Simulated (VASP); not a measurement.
Run report: BN, geometry relaxation (part 3 of 3)

The same run, continued: BN (P6₃/mmc, 4 atoms in the cell); Kohn-Sham DFT of a periodic cell, PBE with D3(BJ), VASP PAW PBE potentials, recommended, no spin polarisation (VASP 6.6.1); cutoff 350 eV, 15×15×6 k-mesh, Gaussian smearing of 0.02 eV. The structure derives from an entry of the Crystallography Open Database.

Geometry of the input (Å; fractional positions):
```
2.4889  0.0000  0.0000
-1.2445  2.1555  -0.0000
-0.0000  -0.0000  5.9720
B  0.3333  0.6667  0.2500
B  0.6667  0.3333  0.7500
N  0.3333  0.6667  0.7500
N  0.6667  0.3333  0.2500
```

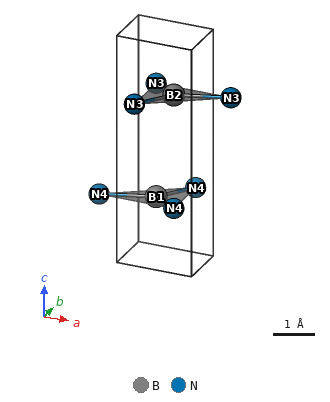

Figure 1. The geometry at step 4, counting from 0 (polyhedral view of the cell of the calculation, seen slightly off an axis; polyhedra are completed across the faces of the cell; atoms are numbered from 1 in the order of the input).

**Parts of OUTCAR, continued**
```
  FORCE on cell =-STRESS in cart. coord.  units (eV):
  Direction    XX          YY          ZZ          XY          YZ          ZX
  --------------------------------------------------------------------------------------
  -------------------------------------------------------------------------------------
  Total      -0.00588    -0.00588    -0.01588     0.00000    -0.00000    -0.00000
  in kB      -0.30916    -0.30916    -0.83471     0.00000    -0.00000    -0.00000
  external pressure =       -0.48 kB  Pullay stress =        0.00 kB

 VOLUME and BASIS-vectors are now :
 -----------------------------------------------------------------------------
  energy-cutoff  :      350.00
  volume of cell :       30.48
      direct lattice vectors                 reciprocal lattice vectors
     2.486588674 -0.000000000  0.000000000     0.402157386  0.232185675  0.000000000
    -1.243294337  2.153448956  0.000000000     0.000000000  0.464371351  0.000000000
     0.000000000 -0.000000000  5.693001912    -0.000000000 -0.000000000  0.175654253

 POSITION                                       TOTAL-FORCE (eV/Angst)
 -----------------------------------------------------------------------------------
     -0.00000      1.43563      1.42325         0.000000     -0.000000      0.000000
      1.24329      0.71782      4.26975        -0.000000      0.000000      0.000000
     -0.00000      1.43563      4.26975        -0.000000      0.000000      0.000000
      1.24329      0.71782      1.42325         0.000000     -0.000000      0.000000
 -----------------------------------------------------------------------------------
    total drift:                               -0.000002      0.000001      0.000000

  FREE ENERGIE OF THE ION-ELECTRON SYSTEM (eV)
  ---------------------------------------------------
  free  energy   TOTEN  =       -35.6452892048 eV

  energy  without entropy=      -35.6452892048  energy(sigma->0) =      -35.64528920

--------------------------------------- Ionic step        6  -------------------------------------------

 number of electron      16.0000004 magnetization

------------------------ aborting loop because EDIFF is reached ----------------------------------------

 Edisp (eV)   -0.68580

 E8    (eV) :    -0.2038

  FORCE on cell =-STRESS in cart. coord.  units (eV):
  Direction    XX          YY          ZZ          XY          YZ          ZX
  --------------------------------------------------------------------------------------
  -------------------------------------------------------------------------------------
  Total      -0.03267    -0.03267     0.00736     0.00000    -0.00000     0.00000
  in kB      -1.71737    -1.71737     0.38685     0.00000    -0.00000     0.00000
  external pressure =       -1.02 kB  Pullay stress =        0.00 kB

 VOLUME and BASIS-vectors are now :
 -----------------------------------------------------------------------------
  energy-cutoff  :      350.00
  volume of cell :       30.48
      direct lattice vectors                 reciprocal lattice vectors
     2.486874370 -0.000000000  0.000000000     0.402111185  0.232159001  0.000000000
    -1.243437185  2.153696376  0.000000000     0.000000000  0.464318003  0.000000000
     0.000000000 -0.000000000  5.690060518    -0.000000000 -0.000000000  0.175745055

 POSITION                                       TOTAL-FORCE (eV/Angst)
 -----------------------------------------------------------------------------------
     -0.00000      1.43580      1.42252        -0.000000      0.000000      0.000000
      1.24344      0.71790      4.26755        -0.000000     -0.000000      0.000000
     -0.00000      1.43580      4.26755         0.000000     -0.000000      0.000000
      1.24344      0.71790      1.42252        -0.000000      0.000000      0.000000
 -----------------------------------------------------------------------------------
    total drift:                               -0.000002      0.000001      0.000000

  FREE ENERGIE OF THE ION-ELECTRON SYSTEM (eV)
  ---------------------------------------------------
  free  energy   TOTEN  =       -35.6452855780 eV

  energy  without entropy=      -35.6452855780  energy(sigma->0) =      -35.64528558

--------------------------------------- Ionic step        7  -------------------------------------------

 number of electron      16.0000004 magnetization

------------------------ aborting loop because EDIFF is reached ----------------------------------------

 Edisp (eV)   -0.68598

 E8    (eV) :    -0.2038

  FORCE on cell =-STRESS in cart. coord.  units (eV):
  Direction    XX          YY          ZZ          XY          YZ          ZX
  --------------------------------------------------------------------------------------
  -------------------------------------------------------------------------------------
  Total       0.00831     0.00831     0.00729     0.00000    -0.00000     0.00000
  in kB       0.43680     0.43680     0.38349     0.00000    -0.00000     0.00000
  external pressure =        0.42 kB  Pullay stress =        0.00 kB

 VOLUME and BASIS-vectors are now :
 -----------------------------------------------------------------------------
  energy-cutoff  :      350.00
  volume of cell :       30.47
      direct lattice vectors                 reciprocal lattice vectors
     2.486483610 -0.000000000  0.000000000     0.402174378  0.232195486  0.000000000
    -1.243241805  2.153357968  0.000000000     0.000000000  0.464390972  0.000000000
     0.000000000 -0.000000000  5.690261913    -0.000000000 -0.000000000  0.175738835

 POSITION                                       TOTAL-FORCE (eV/Angst)
 -----------------------------------------------------------------------------------
     -0.00000      1.43557      1.42257        -0.000000      0.000000      0.000000
      1.24324      0.71779      4.26770         0.000000     -0.000000      0.000000
     -0.00000      1.43557      4.26770        -0.000000     -0.000000      0.000000
      1.24324      0.71779      1.42257         0.000000     -0.000000      0.000000
 -----------------------------------------------------------------------------------
    total drift:                               -0.000002      0.000001      0.000000

  FREE ENERGIE OF THE ION-ELECTRON SYSTEM (eV)
  ---------------------------------------------------
  free  energy   TOTEN  =       -35.6452900085 eV

  energy  without entropy=      -35.6452900085  energy(sigma->0) =      -35.64529001

--------------------------------------- Ionic step        8  -------------------------------------------

 number of electron      16.0000004 magnetization

 Free energy of the ion-electron system (eV)
  ---------------------------------------------------
  ext. energy  EPLUGINS =         0.00000000
  ---------------------------------------------------
  free energy    TOTEN  =       -34.95934186 eV

  energy without entropy =      -34.95934186  energy(sigma->0) =      -34.95934186

 E-fermi :   4.0366     XC(G=0): -11.1353

 val. band max:        3.9172313257   @ k =   0.2667   0.2667   0.0000
 cond. band min:       7.9908020407   @ k =   0.4667   0.0667   0.1667
 fundamental gap:      4.0735707151
 Fermi energy:         4.0366350282

 k-point     1 :       0.0000    0.0000    0.0000
  band No.  band energies     occupation
      1     -14.4980      2.00000
      2     -13.6419      2.00000
      3      -3.4420      2.00000
      4       0.7592      2.00000
      5       2.3991      2.00000
      6       2.3991      2.00000
      7       2.5551      2.00000
      8       2.5551      2.00000
      9      10.3720      0.00000
     10      15.3339      0.00000
     11      15.3339      0.00000
     12      15.7290      0.00000

 k-point     2 :       0.0667   -0.0000    0.0000
  band No.  band energies     occupation
      1     -14.4076      2.00000
      2     -13.5587      2.00000
      3      -3.3191      2.00000
      4       0.8609      2.00000
      5       2.0264      2.00000
      6       2.1834      2.00000
      7       2.2215      2.00000
      8       2.3857      2.00000
      9      10.5382      0.00000
     10      15.2388      0.00000
     11      15.6733      0.00000
     12      15.8024      0.00000

 k-point     3 :       0.1333    0.0000    0.0000
  band No.  band energies     occupation
      1     -14.1388      2.00000
      2     -13.3116      2.00000
      3      -2.9516      2.00000
      4       1.0346      2.00000
      5       1.1644      2.00000
      6       1.2143      2.00000
      7       1.7591      2.00000
      8       1.9368      2.00000
      9      10.9740      0.00000
     10      14.9517      0.00000
     11      15.3085      0.00000
     12      15.5816      0.00000

 k-point     4 :       0.2000    0.0000    0.0000
  band No.  band energies     occupation
      1     -13.7007      2.00000
      2     -12.9115      2.00000
      3      -2.3491      2.00000
      4      -0.3432      2.00000
      5      -0.1119      2.00000
      6       1.1695      2.00000
      7       1.3656      2.00000
      8       1.6459      2.00000
      9      11.5717      0.00000
     10      13.9577      0.00000
     11      14.5879      0.00000
     12      14.6113      0.00000

 k-point     5 :       0.2667    0.0000    0.0000
  band No.  band energies     occupation
      1     -13.1120      2.00000
      2     -12.3834      2.00000
      3      -1.8608      2.00000
      4      -1.5794      2.00000
      5      -1.5327      2.00000
      6       0.5657      2.00000
      7       0.7830      2.00000
      8       2.2711      2.00000
      9      12.1633      0.00000
     10      12.2467      0.00000
     11      13.5712      0.00000
     12      14.2428      0.00000

 [... the levels of 18 k-points are left out ...]

 k-point    24 :       0.4000    0.2000    0.0000
  band No.  band energies     occupation
      1     -10.6757      2.00000
      2     -10.5002      2.00000
      3      -4.8992      2.00000
      4      -4.6446      2.00000
      5      -2.3330      2.00000
      6      -2.0651      2.00000
      7       2.2998      2.00000
      8       3.7839      2.00000
      9       8.5017      0.00000
     10       9.9826      0.00000
     11      15.4934      0.00000
     12      16.1237      0.00000

 [... further k-points ...]

------------------------ aborting loop because EDIFF is reached ----------------------------------------

 Edisp (eV)   -0.68595

 E8    (eV) :    -0.2038

  FORCE on cell =-STRESS in cart. coord.  units (eV):
  Direction    XX          YY          ZZ          XY          YZ          ZX
  --------------------------------------------------------------------------------------
  -------------------------------------------------------------------------------------
  Total       0.00295     0.00295     0.00520     0.00000     0.00000     0.00000
  in kB       0.15497     0.15497     0.27365     0.00000     0.00000     0.00000
  external pressure =        0.19 kB  Pullay stress =        0.00 kB

 VOLUME and BASIS-vectors are now :
 -----------------------------------------------------------------------------
  energy-cutoff  :      350.00
  volume of cell :       30.47
      direct lattice vectors                 reciprocal lattice vectors
     2.486554980 -0.000000000  0.000000000     0.402162835  0.232188821  0.000000000
    -1.243277490  2.153419776  0.000000000     0.000000000  0.464377643  0.000000000
     0.000000000 -0.000000000  5.690225129    -0.000000000 -0.000000000  0.175739971

 POSITION                                       TOTAL-FORCE (eV/Angst)
 -----------------------------------------------------------------------------------
     -0.00000      1.43561      1.42256        -0.000000      0.000000      0.000000
      1.24328      0.71781      4.26767        -0.000000     -0.000000      0.000000
     -0.00000      1.43561      4.26767        -0.000000      0.000000      0.000000
      1.24328      0.71781      1.42256         0.000000      0.000000      0.000000
 -----------------------------------------------------------------------------------
    total drift:                               -0.000002      0.000001      0.000000

  FREE ENERGIE OF THE ION-ELECTRON SYSTEM (eV)
  ---------------------------------------------------
  free  energy   TOTEN  =       -35.6452903730 eV

  energy  without entropy=      -35.6452903730  energy(sigma->0) =      -35.64529037

 reached required accuracy - stopping structural energy minimisation
```

**CONTCAR**
```
BN
   1.00000000000000
     2.4865549804199287   -0.0000000000000000    0.0000000000000000
    -1.2432774902099644    2.1534197763366909    0.0000000000000000
     0.0000000000000000   -0.0000000000000000    5.6902251294282449
  B               N
     2     2
Direct
     0.3333333300000021    0.6666666699999979    0.2500000000000000
     0.6666666699999979    0.3333333300000021    0.7500000000000000
     0.3333333300000021    0.6666666699999979    0.7500000000000000
     0.6666666699999979    0.3333333300000021    0.2500000000000000

  0.00000000E+00  0.00000000E+00  0.00000000E+00
  0.00000000E+00  0.00000000E+00  0.00000000E+00
  0.00000000E+00  0.00000000E+00  0.00000000E+00
  0.00000000E+00  0.00000000E+00  0.00000000E+00
```

**Trajectory as extended XYZ (Å, eV, eV/Å), 8 frames, from step=0 to step=7**
```
4
Lattice="2.4889 0.0000 0.0000 -1.2445 2.1555 0.0000 0.0000 0.0000 5.9720" Properties=species:S:1:pos:R:3:forces:R:3 step=0 energy=-35.60255
B     0.0000    1.4370    1.4930    0.0000   0.0000   0.0000
B     1.2445    0.7185    4.4790    0.0000   0.0000   0.0000
N     0.0000    1.4370    4.4790    0.0000   0.0000   0.0000
N     1.2445    0.7185    1.4930    0.0000   0.0000   0.0000
4
Lattice="2.4729 -0.0000 0.0000 -1.2364 2.1416 0.0000 0.0000 -0.0000 5.8444" Properties=species:S:1:pos:R:3:forces:R:3 step=1 energy=-35.62596
B     0.0000    1.4277    1.4611    0.0000   0.0000   0.0000
B     1.2364    0.7138    4.3833    0.0000   0.0000   0.0000
N     0.0000    1.4277    4.3833    0.0000   0.0000   0.0000
N     1.2364    0.7138    1.4611    0.0000   0.0000   0.0000
4
Lattice="2.4723 -0.0000 0.0000 -1.2362 2.1411 0.0000 0.0000 -0.0000 5.8401" Properties=species:S:1:pos:R:3:forces:R:3 step=2 energy=-35.62600
B     0.0000    1.4274    1.4600    0.0000   0.0000   0.0000
B     1.2362    0.7137    4.3801    0.0000   0.0000   0.0000
N     0.0000    1.4274    4.3801    0.0000   0.0000   0.0000
N     1.2362    0.7137    1.4600    0.0000   0.0000   0.0000
4
Lattice="2.4795 -0.0000 0.0000 -1.2398 2.1473 0.0000 0.0000 -0.0000 5.7655" Properties=species:S:1:pos:R:3:forces:R:3 step=3 energy=-35.64055
B     0.0000    1.4316    1.4414    0.0000   0.0000   0.0000
B     1.2398    0.7158    4.3241    0.0000   0.0000   0.0000
N     0.0000    1.4316    4.3241    0.0000   0.0000   0.0000
N     1.2398    0.7158    1.4414    0.0000   0.0000   0.0000
4
Lattice="2.4866 -0.0000 0.0000 -1.2433 2.1534 0.0000 0.0000 -0.0000 5.6930" Properties=species:S:1:pos:R:3:forces:R:3 step=4 energy=-35.64529
B     0.0000    1.4356    1.4232    0.0000   0.0000   0.0000
B     1.2433    0.7178    4.2698    0.0000   0.0000   0.0000
N     0.0000    1.4356    4.2698    0.0000   0.0000   0.0000
N     1.2433    0.7178    1.4232    0.0000   0.0000   0.0000
4
Lattice="2.4869 -0.0000 0.0000 -1.2434 2.1537 0.0000 0.0000 -0.0000 5.6901" Properties=species:S:1:pos:R:3:forces:R:3 step=5 energy=-35.64529
B     0.0000    1.4358    1.4225    0.0000   0.0000   0.0000
B     1.2434    0.7179    4.2675    0.0000   0.0000   0.0000
N     0.0000    1.4358    4.2675    0.0000   0.0000   0.0000
N     1.2434    0.7179    1.4225    0.0000   0.0000   0.0000
4
Lattice="2.4865 -0.0000 0.0000 -1.2432 2.1534 0.0000 0.0000 -0.0000 5.6903" Properties=species:S:1:pos:R:3:forces:R:3 step=6 energy=-35.64529
B     0.0000    1.4356    1.4226    0.0000   0.0000   0.0000
B     1.2432    0.7178    4.2677    0.0000   0.0000   0.0000
N     0.0000    1.4356    4.2677    0.0000   0.0000   0.0000
N     1.2432    0.7178    1.4226    0.0000   0.0000   0.0000
4
Lattice="2.4866 -0.0000 0.0000 -1.2433 2.1534 0.0000 0.0000 -0.0000 5.6902" Properties=species:S:1:pos:R:3:forces:R:3 step=7 energy=-35.64529
B     0.0000    1.4356    1.4226    0.0000   0.0000   0.0000
B     1.2433    0.7178    4.2677    0.0000   0.0000   0.0000
N     0.0000    1.4356    4.2677    0.0000   0.0000   0.0000
N     1.2433    0.7178    1.4226    0.0000   0.0000   0.0000
```

**Results in brief**

```json
{"quantity": "outcome", "value": "converged"}
{"quantity": "space group (tolerance 0.01 Å)", "value": "P6₃/mmc (194)"}
{"quantity": "electrons treated", "value": "16"}
{"quantity": "free energy", "value": "−35.6453 eV"}
{"quantity": "dispersion energy", "value": "−0.6859 eV"}
{"quantity": "Fermi energy", "value": "4.037 eV"}
{"quantity": "gap on the k-point mesh", "value": "4.07 eV"}
{"quantity": "pressure", "value": "0.02 GPa"}
{"quantity": "final volume", "value": "30.47 Å³"}
{"quantity": "largest force (length of the vector) at the end", "value": "under 0.001 eV/Å"}
{"quantity": "final cell", "value": "a = 2.487 Å, b = 2.487 Å, c = 5.690 Å, α = 90.00°, β = 90.00°, γ = 120.00°"}
{"quantity": "hardware", "value": "1 thread of Intel Xeon (Granite Rapids), 176 GiB of memory available, shared host"}
{"quantity": "wall time", "value": "33 s"}
{"quantity": "peak memory", "value": "0.15 GiB"}
```

Checking the settings:

There is a fault in the input of the VASP run above. ENCUT = 350 eV lies below the default cutoff (ENMAX) of the N potential. An incomplete basis shows most in the stress, where it acts as a false pressure (Pulay stress), and so also in a relaxed cell. The usual choice for stresses is about 1.3 times the largest ENMAX.

So the calculation was run again with this line in the INCAR, and nothing else changed:

```
ENCUT = 520
```

|  | first run | second run |
| --- | --- | --- |
| relaxed volume per atom (Å³) | 7.62 | 8.78 |
| relaxed length of the first cell vector (Å) | 2.487 | 2.506 |
| relaxed length of the third cell vector (Å) | 5.690 | 6.455 |
| gap on the k mesh (eV) | 4.07 | 4.23 |

With the change the relaxed volume per atom grows by 1.16 Å³ (15 %) and the gap rises by 0.16 eV. As far as this setting goes, the second run's values are the better ones. But the second run ends far from its input cell, whose plane waves it kept, so it should be relaxed again from there. The other settings and the input cell are as before, and weren't tested.

Both runs used VASP 6.6.1, the later one in a build with local bug fixes that don't change this comparison. The second took 125 s on one core of an Intel Xeon 6975P-C, on a shared host.

Launch command:

```sh
cat potpaw_PBE.64/B/POTCAR potpaw_PBE.64/N/POTCAR > POTCAR
mpirun -np 1 vasp_std > vasp.out
```
